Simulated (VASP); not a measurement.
```
Al P Si
1.0
     3.85963    0.00000    0.00000
     0.00000    5.45833    0.00000
     0.00000    0.00000   15.31094
Al P Si
4 4 8
Direct
  0.00000 0.98907 0.99963
  0.50000 0.47705 0.12492
  0.00000 0.97701 0.25318
  0.50000 0.48893 0.37838
  0.00000 0.22889 0.12825
  0.50000 0.73409 0.00015
  0.00000 0.23418 0.37785
  0.50000 0.72891 0.24987
  0.00000 0.01120 0.50346
  0.50000 0.52048 0.62875
  0.00000 0.27355 0.62495
  0.50000 0.76572 0.50326
  0.00000 0.02052 0.74904
  0.50000 0.51127 0.87440
  0.00000 0.26562 0.87462
  0.50000 0.77352 0.75288
```

Computed with Kohn-Sham DFT of a periodic cell, LDA, VASP PAW LDA potentials, recommended in VASP.

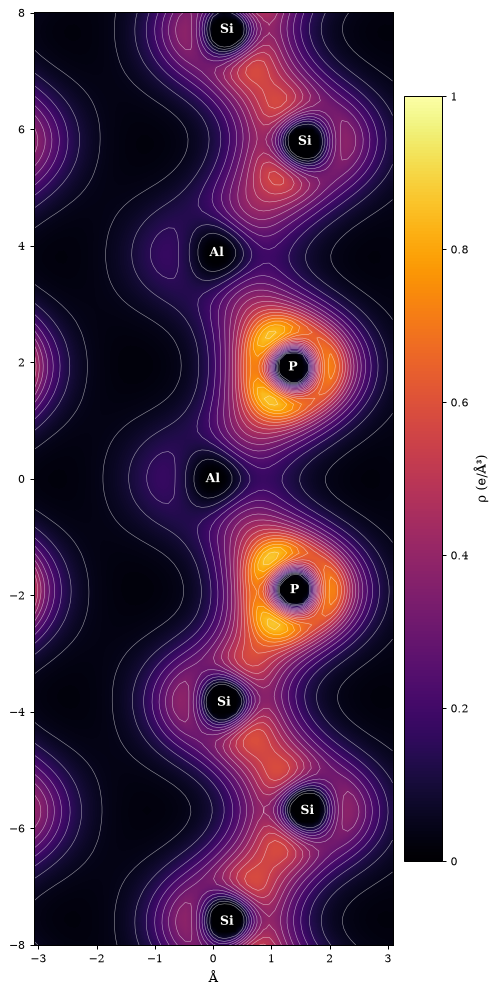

AlSi2P (interface cell). Valence electron density on the (100) plane of the calculation cell.

In a PAW calculation such maps are meaningful between the atoms, not at the nuclei.

### Interpret the plot.

Atoms in the plane: Al, P and Si. Si–P (2.28 Å): ρ at the midpoint is about 0.63 e/Å³. Si–Si (2.34 Å): ρ is about 0.56 e/Å³ halfway. Al–P (2.37 Å): ρ at the midpoint is about 0.51 e/Å³. Al–Si (2.44 Å): ρ is about 0.46 e/Å³ halfway. Between the atoms the lowest density in this plane is 0.02 e/Å³.

### Does the calculation give a band gap?

It is gapped, with a Kohn–Sham gap of 0.71 eV on the k-point mesh (the band edges may lie off the mesh, which would make the gap smaller).

Cost: the VASP run behind this (16 atoms in its input) took 6 s on 8 MPI ranks of Intel Xeon Platinum 8488C (Sapphire Rapids). Command: `mpirun -np 8 vasp_std > vasp.out`. The host was shared, so the time is rough.

A second look at the settings:

There is a fault in the input of the VASP run above. ENCUT = 220 eV lies below the default cutoff (ENMAX) of the P potential. An incomplete basis shows most in the stress, where it acts as a false pressure (Pulay stress), and so also in a relaxed cell. The usual choice for stresses is about 1.3 times the largest ENMAX.

The run was repeated with this line in the INCAR, all else as before:

```
ENCUT = 340
```

|  | first run | second run |
| --- | --- | --- |
| pressure (GPa) | -0.98 | -0.61 |
| gap on the k mesh (eV) | 0.71 | 0.71 |

With the change the pressure rises by 0.37 GPa. As far as this setting goes, the second run's values are the better ones. The other settings and the input cell are as before, and weren't tested.

Both runs used VASP 6.6.1, the later one in a build with local bug fixes that don't change this comparison. The second took 20 s on one core of an Intel Xeon 6975P-C, on a shared host.
